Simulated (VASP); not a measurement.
AlIn$_{3}$N$_{4}$: geometry relaxation (part 4 of 5)

Continued. System: AlIn$_{3}$N$_{4}$ (8 atoms in the cell). Method: Kohn-Sham DFT of a periodic cell, LDA, VASP PAW LDA potentials, recommended, no spin polarisation (VASP 6.6.1); cutoff 300 eV, 5×3×5 k-mesh, Gaussian smearing of 0.02 eV. 

Geometry of the input (Å; fractional positions):
```
-3.4433  0.0000  0.0000
0.0000  5.9640  0.0000
1.7217  -2.9820  -5.5594
Al 0.7498  0.4164  0.4995
In 0.2498  0.9164  0.4995
In 0.9998  0.3331  0.9995
In 0.4998  0.8331  0.9995
N  0.5602  0.2269  0.1205
N  0.0602  0.7269  0.1205
N  0.8102  0.1436  0.6205
N  0.3102  0.6436  0.6205
```

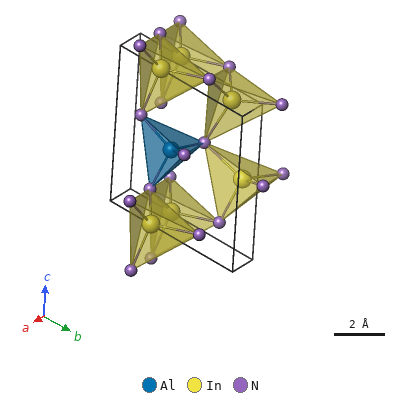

*The geometry at step 10, counting from 0 (polyhedral view of the cell of the calculation, seen slightly off an axis; polyhedra are completed across the faces of the cell).*

Parts of OUTCAR, continued
```
 k-point     3 :       0.4000    0.0000   -0.0000
  band No.  band energies     occupation
      1      -7.8069      2.00000
      2      -7.5572      2.00000
      3      -7.3942      2.00000
      4      -7.0094      2.00000
      5      -5.7646      2.00000
      6      -5.7455      2.00000
      7      -5.6977      2.00000
      8      -5.6194      2.00000
      9      -5.5237      2.00000
     10      -5.5032      2.00000
     11      -5.4651      2.00000
     12      -5.4009      2.00000
     13      -5.3401      2.00000
     14      -5.3192      2.00000
     15      -5.2811      2.00000
     16      -4.6670      2.00000
     17      -3.8939      2.00000
     18      -3.4207      2.00000
     19      -2.8988      2.00000
     20       1.9294      2.00000
     21       2.2692      2.00000
     22       2.3675      2.00000
     23       3.0539      2.00000
     24       3.3462      2.00000
     25       4.0326      2.00000
     26       4.5128      2.00000
     27       4.7301      2.00000
     28       5.3303      2.00000
     29       5.8216      2.00000
     30       6.1418      2.00000
     31       6.6125      2.00000
     32      11.5338      0.00000
     33      12.8002      0.00000
     34      13.0263      0.00000
     35      13.3182      0.00000
     36      14.0756      0.00000
     37      14.3000      0.00000

 k-point     4 :       0.0000    0.3333   -0.0000
  band No.  band energies     occupation
      1      -7.8137      2.00000
      2      -7.7449      2.00000
      3      -7.3665      2.00000
      4      -7.0632      2.00000
      5      -5.8812      2.00000
      6      -5.7754      2.00000
      7      -5.7189      2.00000
      8      -5.6716      2.00000
      9      -5.6493      2.00000
     10      -5.5261      2.00000
     11      -5.5150      2.00000
     12      -5.4833      2.00000
     13      -5.4586      2.00000
     14      -5.3309      2.00000
     15      -5.2822      2.00000
     16      -5.2306      2.00000
     17      -4.7463      2.00000
     18      -4.0551      2.00000
     19      -3.7356      2.00000
     20       1.6736      2.00000
     21       2.2088      2.00000
     22       2.8867      2.00000
     23       4.3773      2.00000
     24       4.9826      2.00000
     25       5.2095      2.00000
     26       5.6403      2.00000
     27       6.1697      2.00000
     28       6.2850      2.00000
     29       6.6002      2.00000
     30       7.2082      2.00000
     31       7.3370      2.00000
     32      10.0390      0.00000
     33      11.3549      0.00000
     34      12.1738      0.00000
     35      12.6018      0.00000
     36      13.7129      0.00000
     37      14.9328      0.00000

 k-point     5 :       0.2000    0.3333   -0.0000
  band No.  band energies     occupation
      1      -7.7982      2.00000
      2      -7.6350      2.00000
      3      -7.3661      2.00000
      4      -7.0353      2.00000
      5      -5.7908      2.00000
      6      -5.7656      2.00000
      7      -5.6950      2.00000
      8      -5.6260      2.00000
      9      -5.5943      2.00000
     10      -5.5353      2.00000
     11      -5.5081      2.00000
     12      -5.4555      2.00000
     13      -5.4096      2.00000
     14      -5.3566      2.00000
     15      -5.2532      2.00000
     16      -5.1575      2.00000
     17      -4.5381      2.00000
     18      -3.9608      2.00000
     19      -3.3800      2.00000
     20       2.0860      2.00000
     21       2.2942      2.00000
     22       3.0081      2.00000
     23       3.9728      2.00000
     24       4.2931      2.00000
     25       4.4533      2.00000
     26       4.9555      2.00000
     27       5.5369      2.00000
     28       5.9212      2.00000
     29       6.2759      2.00000
     30       6.6702      2.00000
     31       7.0167      2.00000
     32      10.5901      0.00000
     33      12.0082      0.00000
     34      12.7105      0.00000
     35      13.2756      0.00000
     36      14.1533      0.00000
     37      14.8647      0.00000

 [... the levels of 18 k-points are left out ...]

 k-point    24 :       0.0000   -0.3333    0.4000
  band No.  band energies     occupation
      1      -7.8058      2.00000
      2      -7.7241      2.00000
      3      -7.3358      2.00000
      4      -7.1225      2.00000
      5      -5.8269      2.00000
      6      -5.7858      2.00000
      7      -5.7624      2.00000
      8      -5.6744      2.00000
      9      -5.6523      2.00000
     10      -5.5492      2.00000
     11      -5.5144      2.00000
     12      -5.4214      2.00000
     13      -5.4047      2.00000
     14      -5.3227      2.00000
     15      -5.2908      2.00000
     16      -5.2377      2.00000
     17      -4.7969      2.00000
     18      -4.2548      2.00000
     19      -3.6125      2.00000
     20       1.8338      2.00000
     21       2.0698      2.00000
     22       3.2444      2.00000
     23       4.2246      2.00000
     24       4.9632      2.00000
     25       5.1438      2.00000
     26       5.6337      2.00000
     27       6.1661      2.00000
     28       6.2033      2.00000
     29       6.7396      2.00000
     30       6.9860      2.00000
     31       7.2898      2.00000
     32      10.1323      0.00000
     33      10.9244      0.00000
     34      12.3326      0.00000
     35      12.9245      0.00000
     36      14.1139      0.00000
     37      14.8159      0.00000

------------------------ aborting loop because EDIFF is reached ----------------------------------------

  FORCE on cell =-STRESS in cart. coord.  units (eV):
  Direction    XX          YY          ZZ          XY          YZ          ZX
  --------------------------------------------------------------------------------------
  -------------------------------------------------------------------------------------
  Total        0.0158294      0.0116468      0.0077169      0.0000000     -0.0174185      0.0000000
  in kB        0.2469645      0.1817101      0.1203963      0.0000000     -0.2717572      0.0000000
  external PRESSURE =       0.1830236 kB  Pullay stress =       0.0000000 kB

 VOLUME and BASIS-vectors are now :
 -----------------------------------------------------------------------------
  energy-cutoff  :      300.00
  volume of cell :      102.69
      direct lattice vectors                 reciprocal lattice vectors
    -3.309562314  0.000000000  0.000000000    -0.302154758 -0.000201825 -0.092700808
     0.000000000  5.752839112 -0.012524908     0.000000000  0.173626212 -0.092322888
     1.654781157 -2.864693049 -5.387459304     0.000000000 -0.000403651 -0.185401617

 POSITION                                       TOTAL-FORCE (eV/Angst)
 -----------------------------------------------------------------------------------
     -1.65478      0.94682     -2.68682        -0.000000      0.001723     -0.008222
      0.00000      3.87545     -2.70950         0.000000      0.008071     -0.000593
     -0.00000      1.89748     -0.07018         0.000000     -0.005581      0.005241
     -0.00000      1.93668     -5.29496         0.000000      0.001281     -0.001666
     -1.65478      0.90881     -0.83448         0.000000     -0.000544      0.001520
      0.00000      3.85659     -0.65632        -0.000000     -0.002304     -0.001331
     -1.65478     -0.78704     -3.36504        -0.000000     -0.001040      0.001610
     -0.00000      1.78812     -3.18415         0.000000     -0.001607      0.003442
 -----------------------------------------------------------------------------------
    total drift:                                0.000085     -0.000912     -0.000753

  FREE ENERGIE OF THE ION-ELECTRON SYSTEM (eV)
  ---------------------------------------------------
  free  energy   TOTEN  =       -53.7575829075 eV

  energy  without entropy=      -53.7575829075  energy(sigma->0) =      -53.75758291

 reached required accuracy - stopping structural energy minimisation
```

CONTCAR
```
AlIn3N4
   1.00000000000000
    -3.3095623137377124    0.0000000000000000    0.0000000000000000
     0.0000000000000000    5.7528391118876447   -0.0125249084836508
     1.6547811568688562   -2.8646930487728879   -5.3874593041081296
  Al              In              N
     1     3     4
Direct
     0.7488796817373958    0.4124476894093755    0.4977593734747920
     0.2503910434320327    0.9230293563971106    0.5007820968640662
     0.0061227888283815    0.3359312706435065    0.0122455676567625
     0.4904565158961088    0.8251041684357605    0.9809130217922167
     0.5771731975128847    0.2348352282743638    0.1543464050257704
     0.0600634865131388    0.7301983563935774    0.1201269830262784
     0.8121006493861248    0.1740187775895340    0.6242012887722482
     0.2948126366939421    0.6044351528567519    0.5896252633878833

  0.00000000E+00  0.00000000E+00  0.00000000E+00
  0.00000000E+00  0.00000000E+00  0.00000000E+00
  0.00000000E+00  0.00000000E+00  0.00000000E+00
  0.00000000E+00  0.00000000E+00  0.00000000E+00
  0.00000000E+00  0.00000000E+00  0.00000000E+00
  0.00000000E+00  0.00000000E+00  0.00000000E+00
  0.00000000E+00  0.00000000E+00  0.00000000E+00
  0.00000000E+00  0.00000000E+00  0.00000000E+00
```

Trajectory as extended XYZ (Å, eV, eV/Å), 23 of the 29 frames kept, from step=0 to step=28
```
8
Lattice="-3.4433 0.0000 0.0000 0.0000 5.9640 0.0000 1.7217 -2.9820 -5.5594" Properties=species:S:1:pos:R:3:forces:R:3 step=0 energy=-52.18208
Al   -1.7217    0.9940   -2.7770    0.0000  -0.1404   0.1362
In    0.0000    3.9760   -2.7770    0.0000   0.1213   0.1731
In   -1.7217   -0.9940   -5.5567    0.0000   0.1060  -0.1741
In    0.0000    1.9880   -5.5567    0.0000  -0.1010  -0.1021
N    -1.7217    0.9940   -0.6698    0.0000  -0.0004  -2.4258
N     0.0000    3.9760   -0.6698    0.0000   0.0013   0.0025
N    -1.7217   -0.9940   -3.4495    0.0000   2.3565   0.7784
N     0.0000    1.9880   -3.4495    0.0000  -2.3432   1.6118
8
Lattice="-3.1700 0.0000 0.0000 0.0000 5.4839 -0.0005 1.5850 -2.7414 -5.1164" Properties=species:S:1:pos:R:3:forces:R:3 step=1 energy=-51.68235
Al   -1.5850    0.9080   -2.5499    0.0000   0.2419  -0.0591
In    0.0000    3.6615   -2.5486    0.0000  -0.6226  -1.1225
In    0.0000    1.8327   -0.0055    0.0000  -0.9310   0.3022
In   -1.5850    4.5654   -0.0025    0.0000   0.8238   1.3128
N    -1.5850    0.9140   -0.7242    0.0000  -0.0327  -1.9490
N     0.0000    3.6560   -0.6167    0.0000   0.1487   0.0539
N    -1.5850   -0.8092   -3.1402    0.0000   1.7167   0.3835
N     0.0000    1.7243   -3.1034    0.0000  -1.3449   1.0782
8
Lattice="-3.3103 0.0000 0.0000 0.0000 5.7303 -0.0002 1.6551 -2.8649 -5.3438" Properties=species:S:1:pos:R:3:forces:R:3 step=3 energy=-53.19561
Al   -1.6551    0.9523   -2.6667    0.0000  -0.1591   0.1636
In    0.0000    3.8228   -2.6660    0.0000  -0.1087  -0.1902
In    0.0000    1.9123   -0.0011    0.0000  -0.1770  -0.0785
In    0.0000    1.9083   -5.3435    0.0000   0.1557   0.3318
N    -1.6551    0.9551   -0.6935    0.0000  -0.0170  -2.5401
N     0.0000    3.8203   -0.6439    0.0000   0.0486   0.0208
N    -1.6551   -0.9068   -3.2998    0.0000   2.4201   0.7406
N     0.0000    1.8624   -3.2829    0.0000  -2.1627   1.5520
8
Lattice="-3.3128 0.0000 0.0000 0.0000 5.7323 -0.0080 1.6564 -2.8587 -5.3343" Properties=species:S:1:pos:R:3:forces:R:3 step=4 energy=-53.66909
Al   -1.6564    0.9476   -2.6563    0.0000   0.5463  -0.3231
In    0.0000    3.8246   -2.6744    0.0000  -0.1614  -0.5588
In    0.0000    1.9066   -0.0093    0.0000  -0.4591  -0.0312
In    0.0000    1.9216   -5.3274    0.0000   0.4877   0.7189
N    -1.6564    0.9558   -0.8346    0.0000  -0.0361   0.6855
N     0.0000    3.8246   -0.6475    0.0000   0.0502   0.0276
N    -1.6564   -0.7680   -3.2534    0.0000  -0.8114  -0.4100
N     0.0000    1.7440   -3.1942    0.0000   0.3838  -0.1089
8
Lattice="-3.3124 0.0000 0.0000 0.0000 5.7320 -0.0067 1.6562 -2.8598 -5.3358" Properties=species:S:1:pos:R:3:forces:R:3 step=5 energy=-53.69132
Al   -1.6562    0.9483   -2.6580    0.0000   0.3369  -0.1753
In    0.0000    3.8243   -2.6730    0.0000  -0.1785  -0.5176
In    0.0000    1.9076   -0.0079    0.0000  -0.4197  -0.0283
In    0.0000    1.9194   -5.3301    0.0000   0.4415   0.6748
N    -1.6562    0.9557   -0.8110    0.0000  -0.0386   0.0160
N     0.0000    3.8239   -0.6469    0.0000   0.0505   0.0280
N    -1.6562   -0.7912   -3.2612    0.0000  -0.1538  -0.1723
N     0.0000    1.7638   -3.2090    0.0000  -0.0383   0.1746
8
Lattice="-3.3410 0.0000 0.0000 0.0000 5.8103 -0.0017 1.6705 -2.9036 -5.4247" Properties=species:S:1:pos:R:3:forces:R:3 step=6 energy=-53.68305
Al   -1.6705    0.9732   -2.7076    0.0000  -0.2713   0.1202
In    0.0000    3.8666   -2.7349    0.0000   0.0732   0.3636
In    0.0000    1.9158   -0.0076    0.0000   0.2777  -0.1371
In    0.0000    1.9596   -5.3859    0.0000  -0.1366   0.0201
N    -1.6705    0.9664   -0.8227    0.0000  -0.0845  -0.2109
N     0.0000    3.8777   -0.6528    0.0000  -0.0249  -0.0991
N    -1.6705   -0.8114   -3.3219    0.0000   0.1123  -0.1792
N     0.0000    1.7833   -3.2519    0.0000   0.0543   0.1224
8
Lattice="-3.3160 0.0000 0.0000 0.0000 5.7623 -0.0024 1.6580 -2.8790 -5.3772" Properties=species:S:1:pos:R:3:forces:R:3 step=8 energy=-53.73680
Al   -1.6580    0.9606   -2.6821    0.0000  -0.1288   0.0149
In    0.0000    3.8360   -2.7048    0.0000   0.0509   0.1113
In    0.0000    1.9049   -0.0103    0.0000   0.0753  -0.1003
In    0.0000    1.9420   -5.3381    0.0000  -0.0231   0.1208
N    -1.6580    0.9569   -0.8197    0.0000  -0.0823  -0.1229
N     0.0000    3.8452   -0.6498    0.0000   0.0506  -0.0186
N    -1.6580   -0.8021   -3.2963    0.0000   0.0527  -0.1439
N     0.0000    1.7700   -3.2214    0.0000   0.0047   0.1387
8
Lattice="-3.3126 0.0000 0.0000 0.0000 5.7601 -0.0017 1.6563 -2.8785 -5.3770" Properties=species:S:1:pos:R:3:forces:R:3 step=9 energy=-53.73739
Al   -1.6563    0.9607   -2.6824    0.0000  -0.1838   0.0300
In    0.0000    3.8332   -2.7057    0.0000   0.0880   0.1731
In    0.0000    1.9027   -0.0112    0.0000   0.1253  -0.1062
In    0.0000    1.9432   -5.3318    0.0000  -0.0838   0.0395
N    -1.6563    0.9555   -0.8208    0.0000  -0.0897  -0.1298
N     0.0000    3.8438   -0.6499    0.0000   0.0651  -0.0079
N    -1.6563   -0.8025   -3.2986    0.0000   0.0748  -0.1338
N     0.0000    1.7690   -3.2187    0.0000   0.0041   0.1352
8
Lattice="-3.3099 0.0000 0.0000 0.0000 5.7603 -0.0031 1.6549 -2.8773 -5.3831" Properties=species:S:1:pos:R:3:forces:R:3 step=10 energy=-53.74367
Al   -1.6549    0.9555   -2.6858    0.0000  -0.1142   0.0195
In    0.0000    3.8360   -2.7058    0.0000   0.1266   0.1033
In    0.0000    1.9053   -0.0178    0.0000   0.0526  -0.1239
In    0.0000    1.9455   -5.3285    0.0000  -0.0604   0.0121
N    -1.6549    0.9508   -0.8293    0.0000  -0.0888   0.0049
N     0.0000    3.8470   -0.6529    0.0000   0.0885   0.0397
N    -1.6549   -0.7993   -3.3119    0.0000  -0.0224  -0.1107
N     0.0000    1.7700   -3.2143    0.0000   0.0182   0.0550
8
Lattice="-3.3057 0.0000 0.0000 0.0000 5.7606 -0.0053 1.6529 -2.8753 -5.3923" Properties=species:S:1:pos:R:3:forces:R:3 step=11 energy=-53.74721
Al   -1.6529    0.9474   -2.6910    0.0000  -0.0064   0.0001
In    0.0000    3.8401   -2.7058    0.0000   0.1858  -0.0059
In    0.0000    1.9094   -0.0278    0.0000  -0.0585  -0.1516
In    0.0000    1.9490   -5.3234    0.0000  -0.0240  -0.0355
N    -1.6529    0.9436   -0.8424    0.0000  -0.0899   0.2174
N     0.0000    3.8519   -0.6575    0.0000   0.1252   0.1159
N    -1.6529   -0.7945   -3.3323    0.0000  -0.1719  -0.0740
N     0.0000    1.7717   -3.2075    0.0000   0.0396  -0.0663
8
Lattice="-3.2968 0.0000 0.0000 0.0000 5.7576 -0.0081 1.6484 -2.8713 -5.4056" Properties=species:S:1:pos:R:3:forces:R:3 step=13 energy=-53.75267
Al   -1.6484    0.9394   -2.6985    0.0000   0.0433   0.0393
In    0.0000    3.8526   -2.7092    0.0000   0.0172   0.0096
In    0.0000    1.9088   -0.0458    0.0000   0.0058  -0.0499
In    0.0000    1.9504   -5.3259    0.0000   0.0186   0.0953
N    -1.6484    0.9314   -0.8432    0.0000  -0.0642   0.0417
N     0.0000    3.8613   -0.6564    0.0000  -0.0414  -0.0043
N    -1.6484   -0.7988   -3.3583    0.0000  -0.0330  -0.0663
N     0.0000    1.7749   -3.2082    0.0000   0.0538  -0.0654
8
Lattice="-3.3033 0.0000 0.0000 0.0000 5.7560 -0.0104 1.6517 -2.8683 -5.3968" Properties=species:S:1:pos:R:3:forces:R:3 step=14 energy=-53.75527
Al   -1.6517    0.9383   -2.6935    0.0000   0.0300  -0.0234
In    0.0000    3.8587   -2.7043    0.0000   0.0245  -0.0655
In    0.0000    1.9087   -0.0554    0.0000  -0.0301  -0.0604
In    0.0000    1.9528   -5.3105    0.0000  -0.0504   0.0026
N    -1.6517    0.9242   -0.8401    0.0000   0.0086   0.0053
N     0.0000    3.8636   -0.6553    0.0000  -0.0092   0.0469
N    -1.6517   -0.8010   -3.3628    0.0000   0.0349   0.0344
N     0.0000    1.7787   -3.2033    0.0000  -0.0084   0.0601
8
Lattice="-3.3040 0.0000 0.0000 0.0000 5.7559 -0.0107 1.6520 -2.8680 -5.3960" Properties=species:S:1:pos:R:3:forces:R:3 step=15 energy=-53.75529
Al   -1.6520    0.9382   -2.6931    0.0000   0.0286  -0.0295
In    0.0000    3.8593   -2.7039    0.0000   0.0254  -0.0728
In    0.0000    1.9087   -0.0563    0.0000  -0.0337  -0.0616
In    0.0000    1.9530   -5.3090    0.0000  -0.0569  -0.0066
N    -1.6520    0.9235   -0.8398    0.0000   0.0161   0.0015
N     0.0000    3.8638   -0.6552    0.0000  -0.0062   0.0518
N    -1.6520   -0.8012   -3.3632    0.0000   0.0416   0.0447
N     0.0000    1.7791   -3.2028    0.0000  -0.0148   0.0725
8
Lattice="-3.3097 0.0000 0.0000 0.0000 5.7497 -0.0185 1.6549 -2.8576 -5.3883" Properties=species:S:1:pos:R:3:forces:R:3 step=17 energy=-53.75643
Al   -1.6549    0.9418   -2.6937    0.0000   0.0365   0.0131
In    0.0000    3.8638   -2.7109    0.0000   0.0504   0.0143
In    0.0000    1.9045   -0.0680    0.0000  -0.0282   0.0224
In    0.0000    1.9544   -5.3037    0.0000  -0.0158  -0.0242
N    -1.6549    0.9209   -0.8390    0.0000  -0.0184  -0.0271
N     0.0000    3.8617   -0.6554    0.0000  -0.0001  -0.0525
N    -1.6549   -0.7949   -3.3618    0.0000  -0.0009  -0.0053
N     0.0000    1.7821   -3.1972    0.0000  -0.0235   0.0593
8
Lattice="-3.3118 0.0000 0.0000 0.0000 5.7513 -0.0193 1.6559 -2.8576 -5.3821" Properties=species:S:1:pos:R:3:forces:R:3 step=18 energy=-53.75684
Al   -1.6559    0.9444   -2.6908    0.0000  -0.0014  -0.0091
In    0.0000    3.8696   -2.7093    0.0000   0.0083  -0.0088
In    0.0000    1.9030   -0.0708    0.0000   0.0014   0.0087
In    0.0000    1.9536   -5.2976    0.0000  -0.0019  -0.0076
N    -1.6559    0.9193   -0.8389    0.0000  -0.0260   0.0234
N     0.0000    3.8634   -0.6557    0.0000  -0.0303  -0.0167
N    -1.6559   -0.7943   -3.3591    0.0000   0.0276  -0.0039
N     0.0000    1.7823   -3.1891    0.0000   0.0223   0.0139
8
Lattice="-3.3117 0.0000 0.0000 0.0000 5.7513 -0.0192 1.6559 -2.8576 -5.3823" Properties=species:S:1:pos:R:3:forces:R:3 step=19 energy=-53.75684
Al   -1.6559    0.9443   -2.6909    0.0000   0.0000  -0.0084
In    0.0000    3.8694   -2.7094    0.0000   0.0108  -0.0083
In    0.0000    1.9030   -0.0707    0.0000  -0.0002   0.0088
In    0.0000    1.9536   -5.2978    0.0000  -0.0030  -0.0074
N    -1.6559    0.9193   -0.8389    0.0000  -0.0259   0.0218
N     0.0000    3.8634   -0.6557    0.0000  -0.0293  -0.0179
N    -1.6559   -0.7943   -3.3591    0.0000   0.0265  -0.0043
N     0.0000    1.7823   -3.1893    0.0000   0.0210   0.0156
```

(Continued in part 5 of 5.)

The LDA cell relaxation behind this (8 atoms in its input) took 3.3 min on 2 MPI ranks of Intel Xeon Platinum 8559C (Emerald Rapids). Command: `mpirun -np 2 vasp_std > vasp.out`. The host was shared with other jobs, which can slow a run.

A closer look at the VASP input:

A setting needs another look in the VASP run above. ENCUT = 300 eV lies below the default cutoff (ENMAX) of the N potential. An incomplete basis shows most in the stress, where it acts as a false pressure (Pulay stress), and so also in a relaxed cell. The usual choice for stresses is about 1.3 times the largest ENMAX.

So the calculation was run again with this line in the INCAR, all else as before:

```
ENCUT = 520
```

|  | first run | second run |
| --- | --- | --- |
| relaxed volume per atom (Å³) | 12.84 | 13.77 |
| relaxed length of the first cell vector (Å) | 3.310 | 3.391 |
| relaxed length of the second cell vector (Å) | 5.753 | 5.888 |
| relaxed length of the third cell vector (Å) | 6.322 | 6.468 |
| gap on the k mesh (eV) | 0.65 | 0.49 |

With the change the relaxed volume per atom grows by 0.93 Å³ (7.2 %) and the gap falls by 0.16 eV. As far as this setting goes, the second run's values are the better ones. The other settings and the input cell are as before, and weren't tested.

Both runs used VASP 6.6.1, the later one in a build with local bug fixes that don't change this comparison. The second took 12 min on one core of an Intel Xeon 6975P-C, on a shared host.
